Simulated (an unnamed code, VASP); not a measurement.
# CuI: VASP beside the unnamed code

Aim: how closely do two programs agree when they are given the same cell, functional and k mesh? The cell comes out of the VASP series on this material, whose earlier steps may have relaxed, scaled or displaced it; both programs get it as it stands.

Main program and level: unnamed code; plane waves, with VASP 6.6.1 beside it; relaxation of cell and atoms at PBEsol.

## (1) Starting point

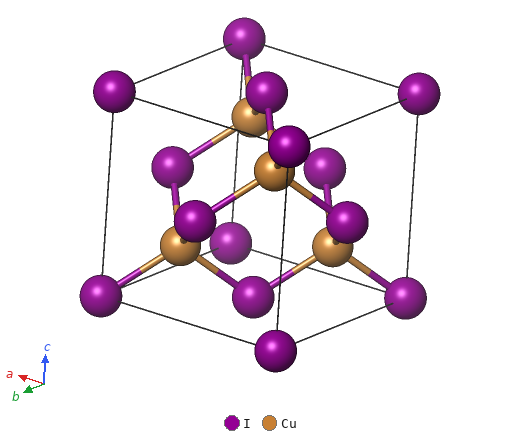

The cell as given, from a free direction (iodine purple, copper orange). This picture shows the conventional cell, with its axes. Bonds to atoms that aren't drawn are left out. Some periodic images of atoms are drawn too.

## (2) the unnamed code: relaxation of cell and atoms, PBEsol

The unnamed code runs on its default PAW (the set named soft_2) files.

The relaxed volume is the usual yardstick between codes: its relative difference is about their pressure difference at one cell divided by the bulk modulus.

input.yaml reads:

```yaml
crystal:
  lattice:
    - [0.0, 2.9729443569, 2.9729443569]
    - [2.9729443569, 0.0, 2.9729443569]
    - [2.9729443569, 2.9729443569, 0.0]
  atoms:
    - { symbol: I, position: [0.0, 0.0, 0.0] }
    - { symbol: Cu, position: [0.75, 0.75, 0.75] }
hamiltonian:
  xc: pbesol
  pseudopotentials: { kind: paw }
kpoints:
  mp_grid: { grid: [6, 6, 6] }
scf:
  occupations: { method: gaussian, width: 0.03 }
relax:
  f_tol: 0.01
  max_steps: 60
  cell: { stress_tol: 0.05 }
output:
  forces: true
  stress: true
```

The run is started by

```bash
$ dft run input.yaml --threads 4 --pin off --max-ram 9216MiB --backend cpu --events-out ev --progress --plain --runs-dir out
```

Numbers of over 12 decimals in the logs are rounded to 6 here.

Output:

```text
Engine: dft, aarch64-unknown-linux-gnu
Pseudopotentials: kind: paw
Pseudopotential: I, paw, valence charge 17, recommended cutoff 420 eV (normal), I.paw
Pseudopotential: Cu, paw, valence charge 19, recommended cutoff 420 eV (normal), Cu.paw
Functional definition: PBEsol
  exchange = pbesol_x
  correlation = pbesol_c
Crystal: 2 atoms, lattice volume = 52.552 Å³
Basis set: ecut = 420 eV, 965 PW (Γ), exchange–correlation on 60×60×60 points (8 copies of the dense FFT grid, shifted against one another)
Bands: 22, of which v1, the nominal top of the filled ones, is band 18 counted from 1 (17 counted from 0)
Symmetry: 24 space group operations
Space group: F-43m (ITA 216), of the structure as read, at distance tolerance 3.7e-5 Å
k-points: 16 of 216 (time reversal used)
Non-local potential: I, projectors of the file, l = 0: 2, l = 1: 2, l = 2: 2, l = 3: 2
Non-local potential: Cu, projectors of the file, l = 0: 3, l = 1: 2, l = 2: 3, l = 3: 1
PAW form: soft (Blöchl's): semilocal exchange-correlation on the pseudo side does not see the compensation charge
PAW frozen core: I, regenerated for the run's functional, and the local potential with it (the file was generated under x = pbe(κ = 0.804, μ = 0.219515), c = pbe(β = 0.066725))
PAW frozen core: Cu, regenerated for the run's functional, and the local potential with it (the file was generated under x = pbe(κ = 0.804, μ = 0.219515), c = pbe(β = 0.066725))
PAW one-centre angular grid: I, 590 points (default); XC on 64 Gauss nodes
PAW one-centre angular grid: Cu, 590 points (default); XC on 64 Gauss nodes
Initial density: superposition of atomic densities (neutral atoms: chi_scale 0, normalization atom), corrected by the library's trained network
Initial wavefunctions: pseudopotential atomic-orbital guess
Functional: x = pbesol(κ = 0.804, μ = 0.123457), c = pbesol(β = 0.046)
SCF iter   1: F=—  HF=-14021.292192 eV  |F-HF|=—  |Δ(HF+E_count)|=         —  Δρ=8.53e-3  dr2=2.22e-2  ethr=1.77e-3  ⟨swp⟩=6.1  Hψ=1717  notcnv=0
preconditioner: auto → none  [insulator: Δε(μ)=1.080 eV  Ē_g=9.140 eV  σ=0.030 eV  W_gap=1.00  n_scr=14 (ndim 8)  ℏωp=21.7 eV  f_vac=0.162  D(μ)=0.00/eV (n_scr^D=0)  ε∞_Penn≈6.7]
SCF iter   2: F=—  HF=-14021.296769 eV  |F-HF|=—  |Δ(HF+E_count)|=   4.58e-3  Δρ=1.11e-2  dr2=4.21e-2  ethr=6.18e-5  ⟨swp⟩=2.6  Hψ=842  notcnv=0
SCF iter   3: F=—  HF=-14021.286346 eV  |F-HF|=—  |Δ(HF+E_count)|=   1.04e-2  Δρ=1.71e-3  dr2=8.34e-4  ethr=6.18e-5  ⟨swp⟩=2.1  Hψ=680  notcnv=0
SCF iter   4: F=—  HF=-14021.286286 eV  |F-HF|=—  |Δ(HF+E_count)|=   6.07e-5  Δρ=3.62e-4  dr2=3.50e-5  ethr=2.32e-6  ⟨swp⟩=2.0  Hψ=536  notcnv=0
SCF iter   5: F=—  HF=-14021.286299 eV  |F-HF|=—  |Δ(HF+E_count)|=   1.29e-5  Δρ=3.54e-5  dr2=3.84e-7  ethr=9.71e-8  ⟨swp⟩=2.0  Hψ=459  notcnv=0
SCF iter   6: F=-14021.286298 eV  HF=-14021.286298 eV  |F-HF|=8.96e-9  |Δ(HF+E_count)|=   2.17e-7  Δρ=7.09e-6  dr2=3.11e-8  ethr=2.78e-10  ⟨swp⟩=5.0  Hψ=1400  notcnv=0
SCF 1 converged in 6 iterations: F = -14021.286298 eV  dr2 = 3.11e-8
  greatest PAW one-centre occupation: 1.000 electrons in one spin orbital (limit 2), on the Cu atom at site 1 (counted from 0), in its partial waves of l = 0
relax step   1: F+E_penalty+E_count = -14021.28629845 eV  Δ(F+E_penalty+E_count) = +0.000e0 eV  max|allowed force component| = 5.089e-17 eV/Å  Δτ_max = 0.0000 Å  P = -0.134 GPa  Ω = 52.552 Å³  (6 SCF iters, dr2 threshold 1.00e-7 eV, accepted)
[...]
relax step   2: F+E_penalty+E_count = -14021.28640058 eV  Δ(F+E_penalty+E_count) = -1.021e-4 eV  max|allowed force component| = 1.315e-17 eV/Å  Δτ_max = 0.0000 Å  P = -0.007 GPa  Ω = 52.415 Å³  energy of the carried Pulay correction = +4.135e-5 eV  (5 SCF iters, dr2 threshold 4.52e-8 eV, accepted)
[...]
relax step   3: F+E_penalty+E_count = -14021.28639071 eV  Δ(F+E_penalty+E_count) = +9.867e-6 eV  max|allowed force component| = 1.041e-17 eV/Å  Δτ_max = 0.0000 Å  P = -0.008 GPa  Ω = 52.415 Å³  stress off target by 7.79e-3 GPa  SCF on the basis re-selected at this cell (its energy is not comparable with the rows above)  (6 SCF iters)
basis re-selected at this cell: Δ(F+E_penalty+E_count) = +9.867e-6 eV, ΔP = -0.000 GPa vs the last step (what re-selecting the basis moved, of the pressure what is left beyond the Pulay correction that the steps carried, after the strain that the cell walked since its last selection, with what the two solves' SCF thresholds leave and, on support functions, any second-order correction that the steps lacked; it is no m [...]
SCF converged after 6 iterations
Free energy (F): -14021.286391 eV
Harris-Foulkes:  -14021.286391 eV  (|F-HF|=7.28e-12)
Internal energy: -14021.286391 eV  (E = F + TS)
E sigma→0 (E₀):  -14021.286391 eV
Fermi energy:    9.504837 eV
--- Per-component energies (eV) ---
  E_band       = -846.214700
  E_kinetic    = 490.743320
  E_local      = -7476.791473  (includes V_loc(G=0)·N_el)
  E_nonlocal   = 316.399514
  E_hartree    = 3476.837736
  E_xc         = -214.293922
  E_vxc        = -241.406773  (∫ρ·V_xc dr)
  E_paw        = -6375.158431  (= ΣΔE_a)
  E_vpaw       = -888.834892  (= ΣTr[D̂ρ^β])
  E_aug_tail   = 0.000397  (compensation charges beyond the density's cutoff)
  E_ewald      = -4239.641877
  E_core_change = 0.618344  (= ΣΔE_core)
  E_smearing   = -0.000000  (= −TS)
  E_closure    = 0.000000  (closes the sum)
  Σ components = -14021.286391   (vs F -14021.286391, Δ=0.00e0)
--- Forces (eV/Å), atoms counted from 1 ---
  atom   1  I     -0.00000000     0.00000000     0.00000000
  atom   2  Cu     0.00000000     0.00000000     0.00000000
  max |Σ_I F_I| component: 3.35e-17 eV/Å
--- Stress (GPa, compression-positive) ---
       -0.007786      -0.000000      -0.000000
       -0.000000      -0.007786       0.000000
       -0.000000       0.000000      -0.007786
  P = ⅓ Tr σ = -0.0078 GPa (-0.078 kbar)
--- Relaxed structure (2 steps of the walk, 2 accepted, 1 SCFs on fresh bases) ---
  F+E_penalty+E_count = -14021.28639071 eV   max|allowed force component| = 1.041e-17 eV/Å   (the final SCF, on the basis selected at the relaxed cell)
  cell:  # Å, volume = 52.4150 Å³
    - [0, 2.970357, 2.970357]
    - [2.970357, 0, 2.970357]
    - [2.970357, 2.970357, 0]
  atoms:
    - { symbol: I, position: [0, 0, 0] }
    - { symbol: Cu, position: [0.75, 0.75, 0.75] }
```

Elapsed: 1.4 s, on 4 threads of Arm Neoverse V2, shared host; peak memory 0.35 GiB.

## (3) VASP: relaxation of cell and atoms, PBEsol

The same cell, functional, mesh and smearing now go to VASP, with its own data sets and cutoff.

Lines of VASP's logs that name or quote its potential files are left out.

INCAR reads:

```
SYSTEM = CuI
PREC = Accurate
ENCUT = 450
EDIFF = 1E-06
NELM = 100
ISMEAR = 0
SIGMA = 0.03
LREAL = .FALSE.
ALGO = Normal
GGA = PS
NBANDS = 15
LASPH = .TRUE.
LORBIT = 11
LWAVE = .FALSE.
LCHARG = .FALSE.
KPAR = 4
IBRION = 2
NSW = 50
ISIF = 3
EDIFFG = -0.006
```

POSCAR reads:

```
CuI
1.0
    0.0000000000      2.9729443569      2.9729443569
    2.9729443569      0.0000000000      2.9729443569
    2.9729443569      2.9729443569      0.0000000000
I Cu
1 1
Direct
    0.0000000000      0.0000000000      0.0000000000
    0.7500000000      0.7500000000      0.7500000000
```

KPOINTS reads:

```
Automatic mesh
0
Gamma
6 6 6
0 0 0
```

The projector-augmented-wave data sets are I and Cu (PBE family, release 64).

The run is started by

```bash
$ mpirun -np 4 vasp_std
```

Output:

```text
[banner, memory and clock lines left out]
running    4 mpi-ranks, on    1 nodes
 distrk:  each k-point on    1 cores,    4 groups
 distr:  one band on    1 cores,    1 groups

 POSCAR found type information on POSCAR I Cu
 POSCAR found :  2 types and       2 ions
|                                                                             |
|               ----> ADVICE to this user running VASP <----                  |
|                                                                             |
|     You enforced a specific xc type in the INCAR file but a different       |
|     [... a line on the potential file left out ...]
|     I HOPE YOU KNOW WHAT YOU ARE DOING!                                     |
|                                                                             |

 LDA part: xc-table for (Slater+PW92), standard interpolation
 POSCAR, INCAR and KPOINTS ok, starting setup
 FFT: planning ... GRIDC
 FFT: planning ... GRID_SOFT
 FFT: planning ... GRID
 WAVECAR not read
 entering main loop
       N       E                     dE             d eps       ncg     rms          rms(c)
DAV:   1     0.931870795695E+02    0.93187E+02   -0.70690E+03   480   0.116E+03
DAV:   2    -0.231621667555E+00   -0.93419E+02   -0.85004E+02   480   0.231E+02
DAV:   3    -0.647451909723E+01   -0.62429E+01   -0.61491E+01   627   0.650E+01
DAV:   4    -0.664827808433E+01   -0.17376E+00   -0.17368E+00   579   0.101E+01
DAV:   5    -0.665674229297E+01   -0.84642E-02   -0.84639E-02   702   0.257E+00    0.624E+00
DAV:   6    -0.656356423570E+01    0.93178E-01   -0.44746E+00   515   0.592E+01    0.408E+00
DAV:   7    -0.631965183689E+01    0.24391E+00   -0.10336E+00   543   0.361E+01    0.176E+00
DAV:   8    -0.632116003641E+01   -0.15082E-02   -0.68414E-02   743   0.479E+00    0.635E-01
DAV:   9    -0.631664487612E+01    0.45152E-02   -0.15784E-02   616   0.369E+00    0.254E-01
DAV:  10    -0.631673327956E+01   -0.88403E-04   -0.69308E-04   599   0.206E-01    0.212E-01
DAV:  11    -0.631663854177E+01    0.94738E-04   -0.25683E-04   621   0.516E-01    0.494E-02
DAV:  12    -0.631663873655E+01   -0.19478E-06   -0.16636E-04   776   0.305E-01    0.487E-02
DAV:  13    -0.631664009728E+01   -0.13607E-05   -0.11333E-05   571   0.234E-02    0.453E-02
DAV:  14    -0.631664044535E+01   -0.34807E-06   -0.10317E-06   464   0.850E-03
   1 F= -.63166404E+01 E0= -.63166404E+01  d E =-.631664E+01
[...]
2 F= -.63164369E+01 E0= -.63164369E+01  d E =0.203571E-03
[...]
3 F= -.63165964E+01 E0= -.63165964E+01  d E =0.440752E-04
[...]
4 F= -.63166275E+01 E0= -.63166275E+01  d E =0.129432E-04
[...]
5 F= -.63166350E+01 E0= -.63166350E+01  d E =0.545215E-05
 curvature:  -0.00 expect dE=-0.119E-05 dE for cont linesearch -0.119E-05
 ZBRENT: interpolating
 opt :   0.0105  next Energy=    -6.316641 (dE=-0.472E-06)
 bond charge predicted
       N       E                     dE             d eps       ncg     rms          rms(c)
DAV:   1    -0.631663826444E+01   -0.31145E-05   -0.86802E-06   480   0.677E-02    0.640E-03
DAV:   2    -0.631663795821E+01    0.30623E-06   -0.54715E-06   480   0.733E-02
   6 F= -.63166380E+01 E0= -.63166380E+01  d E =0.248714E-05
 curvature:  -0.00 expect dE=-0.879E-09 dE for cont linesearch -0.879E-09
 trial: gam= 0.00000 g(F)=  0.762E-46 g(S)=  0.472E-06 ort =-0.651E-05 (trialstep = 0.802E+00)
 search vector abs. value=  0.472E-06
 reached required accuracy - stopping structural energy minimisation
```

Parts of OUTCAR (step 3):

```text
ion  position               nearest neighbor table
   1  0.000  0.000  0.000-   2 2.57   2 2.57   2 2.57   2 2.57
   2  0.750  0.750  0.750-   1 2.57   1 2.57   1 2.57   1 2.57

  LATTYP: Found a face centered cubic cell.
 ALAT       =     5.9458887138

 Subroutine GETGRP returns: Found 24 space group operations
 (whereof 24 operations were pure point group operations)

The static configuration has the point symmetry T_d .

 Found     16 irreducible k-points:

   k-points           NKPTS =     16   k-points in BZ     NKDIM =     16   number of bands    NBANDS=     15

   dimension x,y,z NGX =    30 NGY =   30 NGZ =   30
   dimension x,y,z NGXF=    60 NGYF=   60 NGZF=   60

   ENCUT  =  450.0 eV  33.07 Ry    5.75 a.u.   7.27  7.27  7.27*2*pi/ulx,y,z

   NELECT =      18.0000    total number of electrons

 k-points in reciprocal lattice and weights: Automatic mesh
   0.00000000  0.00000000  0.00000000       0.005
   0.16666667  0.00000000  0.00000000       0.037
   0.33333333  0.00000000  0.00000000       0.037
   0.50000000  0.00000000  0.00000000       0.019
   0.16666667  0.16666667  0.00000000       0.028
   0.33333333  0.16666667  0.00000000       0.111
   0.50000000  0.16666667  0.00000000       0.111
  -0.33333333  0.16666667  0.00000000       0.111
  -0.16666667  0.16666667  0.00000000       0.056
[...]
-0.33333333  0.33333333  0.16666667       0.111
  -0.33333333  0.50000000  0.16666667       0.056

 average (electrostatic) potential at core
       1 -91.7348       2 -65.3283

 E-fermi :   5.0920

 k-point     1 :       0.0000    0.0000    0.0000
  band No.  band energies     occupation
    ...
      5       2.8060      2.00000
      6       2.8060      2.00000
      7       4.9351      2.00000
      8       4.9351      2.00000
      9       4.9351      2.00000
     10       6.1211      0.00000
     11       9.6972      0.00000
     12       9.6972      0.00000
     13       9.6972      0.00000
     14      13.0527      0.00000
    ...

 k-point     2 :       0.1667    0.0000    0.0000
  band No.  band energies     occupation
    ...
      5       2.7953      2.00000
      6       2.7953      2.00000
      7       3.9377      2.00000
      8       4.7101      2.00000
      9       4.7101      2.00000
     10       7.0726      0.00000
     11       9.7589      0.00000
     12      10.0735      0.00000
     13      10.0735      0.00000
     14      13.6699      0.00000
    ...

 k-point     3 :       0.3333    0.0000    0.0000
  band No.  band energies     occupation
    ...
      5       2.8067      2.00000
      6       2.8067      2.00000
      7       3.1394      2.00000
      8       4.3132      2.00000
      9       4.3132      2.00000
     10       7.1686      0.00000
     11      10.3312      0.00000
     12      10.3312      0.00000
     13      11.4457      0.00000
     14      13.4785      0.00000
    ...

  Total       -0.0025533     -0.0025533     -0.0025533     -0.0000000     -0.0000000      0.0000000
  in kB       -0.0778417     -0.0778417     -0.0778417     -0.0000000     -0.0000000      0.0000000
  external PRESSURE =      -0.0778417 kB  Pullay stress =       0.0000000 kB

  energy-cutoff  :      450.00
  volume of cell :       52.55
      direct lattice vectors                 reciprocal lattice vectors
    -0.000000000  2.972970915  2.972970915    -0.168181935  0.168181935  0.168181935
     2.972970915 -0.000000000  2.972970915     0.168181935 -0.168181935  0.168181935
     2.972970915  2.972970915 -0.000000000     0.168181935  0.168181935 -0.168181935

 POSITION                                       TOTAL-FORCE (eV/Angst)
 -----------------------------------------------------------------------------------
      0.00000      0.00000      0.00000        -0.000000     -0.000000     -0.000000
      4.45946      4.45946      4.45946         0.000000      0.000000      0.000000
 -----------------------------------------------------------------------------------
    total drift:                               -0.000001     -0.000001     -0.000001

  FREE ENERGIE OF THE ION-ELECTRON SYSTEM (eV)
  ---------------------------------------------------
  free  energy   TOTEN  =        -6.3166379582 eV

  energy  without entropy=       -6.3166379582  energy(sigma->0) =       -6.31663796

 reached required accuracy - stopping structural energy minimisation

 total charge
# of ion       s       p       d       tot
------------------------------------------
    1        1.489   2.758   0.063   4.310
    2        0.351   0.300   9.323   9.974
--------------------------------------------------
tot          1.840   3.059   9.386  14.284

[... 3 further parts left out ...]
```

## (4) Comparison

Known differences besides the PAW data sets themselves: both relaxations stop at a tolerance, which leaves soft axes loose, and VASP keeps its plane-wave basis; the data sets hold 36 valence electrons in the unnamed code (default PAW (the set named soft_2) files) and 18 in VASP; the cutoff is 420 eV in the unnamed code and 450 eV in VASP; the unnamed code makes its cores anew for this functional, VASP keeps those of its PBE data sets; the unnamed code adds a Pulay correction to the stress that steers its cell, VASP none. Total energies have different zeros and are not compared.

The two programs side by side:

```csv
quantity,unnamed code,VASP,difference
volume (Å³),52.42,52.55,-0.26 %
"edge a after relaxation, in the typed setting (Å)",4.201,4.204,-0.09 %
```

The walks stopped with -0.01 GPa left in the unnamed code and -0.01 GPa in VASP; each walk ends within a tolerance, so the volume difference is uncertain by about these residues over the bulk modulus, most in soft cells.

## (5) Summary of results

```yaml
difference_in_volume_relaxation_of_cell_and_atoms_pbesol: -0.26 %
```

**Reading.** The difference in volume is -0.26 % (relaxation of cell and atoms, PBEsol), within the 1.2 % picked in this series as the mark of a large difference, as far as the stopping tolerances let one tell. Differences of this kind measure data sets and numerical settings, not the functional's error against experiment.

## A check: a relaxation on a noisy stress

VASP's cell relaxation in step 3 has EDIFF = 1e-06 eV. The energy's error is of second order in the density's, but the stress's is of first order, so a cycle can pass that test while its stress is still off. Its pressures show it: 0.11, -0.30, -0.26, -0.19, -0.18, -0.01 GPa over the last steps, at nearly the same volume. The small last value is thus no proof that the cell is relaxed.

Below, "first run" is VASP's cell relaxation in step 3. The reruns start where that run ended, with tighter thresholds, first at the same cutoff and then with the cutoff raised. Each is started again from its own end until its cell changes by under 0.1 %. Changes from the first run's INCAR to the rerun's:

```diff
-ENCUT = 450
+ENCUT = 810
-EDIFF = 1E-06
+EDIFF = 1E-09
-NSW = 50
+NSW = 80
-EDIFFG = -0.006
+EDIFFG = -5E-04
+NELMIN = 8
```

Started by `mpirun -np 4 vasp_std`, the last run ends with:

```text
DAV:  20    -0.631801846757E+01    0.22749E-08   -0.13339E-09   380   0.241E-04    0.271E-04
DAV:  21    -0.631801846270E+01    0.48681E-08   -0.12302E-10   345   0.288E-04    0.377E-05
DAV:  22    -0.631801846270E+01   -0.38654E-11   -0.52195E-11   296   0.678E-05
   1 F= -.63180185E+01 E0= -.63180185E+01  d E =-.631802E+01
 curvature:   0.00 expect dE= 0.000E+00 dE for cont linesearch  0.000E+00
 trial: gam= 0.00000 g(F)=  0.396E-47 g(S)=  0.486E-07 ort = 0.000E+00 (trialstep = 0.100E+01)
 search vector abs. value=  0.487E-07
 reached required accuracy - stopping structural energy minimisation
```

The runs side by side (lattice constants are those of the conventional cell):

| run | EDIFF (eV) | EDIFFG | ENCUT (eV) | largest stress left (GPa) | volume (Å³/atom) | lattice constant a (Å) |
| --- | --- | --- | --- | --- | --- | --- |
| first run | 1e-06 | -0.006 | 450 | 0.008 | 26.277 | 5.946 |
| the same again | 1e-06 | -0.006 | 450 | 0.008 | 26.277 | 5.946 |
| test | 1e-09 | -0.0005 | 450 | 0.001 | 26.183 | 5.939 |
| test | 1e-09 | -0.0005 | 630 | 0.002 | 26.265 | 5.945 |
| rerun | 1e-09 | -0.0005 | 810 | 0.002 | 26.277 | 5.946 |

The last two rows agree within 0.001 Å and 0.012 Å³/atom, so the tabulated values have converged to about that. The first run was on 4 MPI ranks of AMD EPYC 7R43 (Zen 3), shared host. The later ones used another build of VASP 6.6.1, on AMD EPYC (Zen 3 and Zen 4) in virtual machines on shared hosts, so their times compare only roughly.

The values in the table change little. The tighter thresholds and fresh starts alone take the volume to 26.183 Å³/atom, and the higher cutoff from there to 26.277 Å³/atom.

Beside the unnamed code, whose run is unchanged (differences are the unnamed code less VASP):

| quantity | unnamed code | VASP, first | VASP, rerun | difference, first | difference, rerun |
| --- | --- | --- | --- | --- | --- |
| volume (Å³/atom) | 26.208 | 26.277 | 26.277 | -0.069 | -0.069 |

This hardly changes how far the two programs lie apart in the table.

[Lines on the potential files, build, host, timing and source positions are cut from VASP's logs without a mark.]

[Logs are printed without paths, hosts, clocks, repeated set-up lines and the standing remarks that a program may print on its own settings, such as how far it seeks lower states.]

[Hosts, paths, dates, database ids (printed as entryN), source tags and the programs' standing remarks are cut or masked in the printed files.]
